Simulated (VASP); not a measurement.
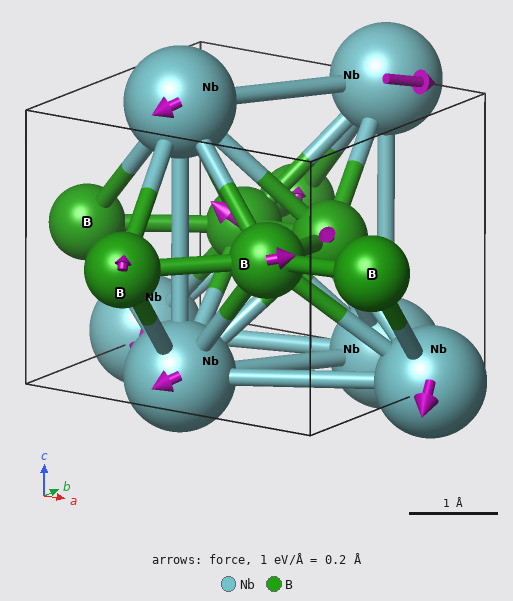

Starting geometry of crystalline Nb3B5 (a generated structure, set up in P1) with the computed forces as purple arrows. The picture is a ball-and-stick view of the cell of the calculation, seen slightly off an axis.

The run lets cell and atoms move.

Computed with VASP, Kohn-Sham DFT of a periodic cell, PBE, VASP PAW PBE potentials, recommended.

The input:
```
SYSTEM = Nb3B5
PREC     = Normal         ! precision mode
ENCUT    = 520            ! plane-wave cutoff, eV
EDIFF    = 1E-5           ! SCF threshold, eV
ISMEAR   = 0              ! smearing method
SIGMA    = 0.15           ! smearing width, eV
LREAL    = Auto         
LASPH    = .True.         ! aspherical terms in the spheres
NELM     = 80             ! most SCF steps
ALGO     = Fast           ! electronic algorithm
ISIF     = 3              ! what is computed and relaxed
LWAVE    = .False.        ! write WAVECAR
LCHARG   = .False.        ! write CHGCAR
GGA      = PE             ! functional
IBRION   = 2              ! ionic algorithm
NSW      = 110            ! ionic steps
EDIFFG   = -0.03          ! ionic threshold
ISYM     = 0            
KPAR     = 2
```

Run as
```bash
cat potpaw_PBE.64/Nb_sv/POTCAR potpaw_PBE.64/B/POTCAR > POTCAR
mpirun -np 2 vasp_std > vasp.out
```

Is this structure relaxed? If not, where do the atoms go?

It isn't relaxed: the largest force vector, on a Nb atom, is 3.95 eV/Å. The atoms end up moving mostly along the starting forces (cosine between the two patterns 0.94). The largest move relative to the cell is that of a Nb atom, 0.14 Å along [1 3 0]. Largest moves by element: Nb 0.14 Å, B 0.10 Å. The volume changes by +5.1 %, with a 5.309 → 5.407 Å (+1.9 %), b 5.334 → 5.407 Å (+1.4 %), c 3.165 → 3.210 Å (+1.4 %), α 89.9° → 90.0°, β 89.3° → 90.0°, γ 120.3° → 120.0°. Among the contacts that change: Nb–Nb 2.918 → 3.166 Å, B–Nb 2.204 → 2.433 Å, Nb–Nb 2.862 → 3.034 Å, B–Nb 2.265 → 2.419 Å. The space group (tolerance 0.01 Å) goes from P1 (No. 1) to P-62m (No. 189). Over 12 geometry steps the energy falls by 106 meV per atom. Largest force component: 3.9 eV/Å at the start, 0.018 eV/Å at the end. The pressure goes from 18.14 to 0.11 GPa.

Cost: the PBE cell relaxation behind this (8 atoms in its input) took 9.2 min of wall time on 2 MPI ranks of Intel Xeon Platinum 8559C (Emerald Rapids). The host was shared with other jobs.

Checking the settings:

There is a warning in the output of the VASP run above:

```
You have a (more or less) 'small supercell' and for smaller cells
it is recommended to use the reciprocal-space projection scheme!
The real-space optimization is not efficient for small cells and it
is also less accurate ...
Therefore, set LREAL=.FALSE. in the INCAR file.
```

LREAL = Auto evaluates the projectors on a real-space grid. That approximation is meant to save time in large cells, and LREAL = .FALSE. avoids its error.

The run was repeated with this line in the INCAR, and nothing else changed:

```
LREAL = .FALSE.
```

The warning no longer appears.

|  | first run | second run |
| --- | --- | --- |
| relaxed length of the first cell vector (Å) | 5.407 | 5.410 |
| relaxed length of the second cell vector (Å) | 5.407 | 5.408 |
| relaxed length of the third cell vector (Å) | 3.210 | 3.211 |

Here the values hardly move, which could only be known by checking.

Both runs used VASP 6.6.1, the later one in a build with local bug fixes. The second took 12 min on one core of an Intel Xeon 6975P-C, on a shared host.
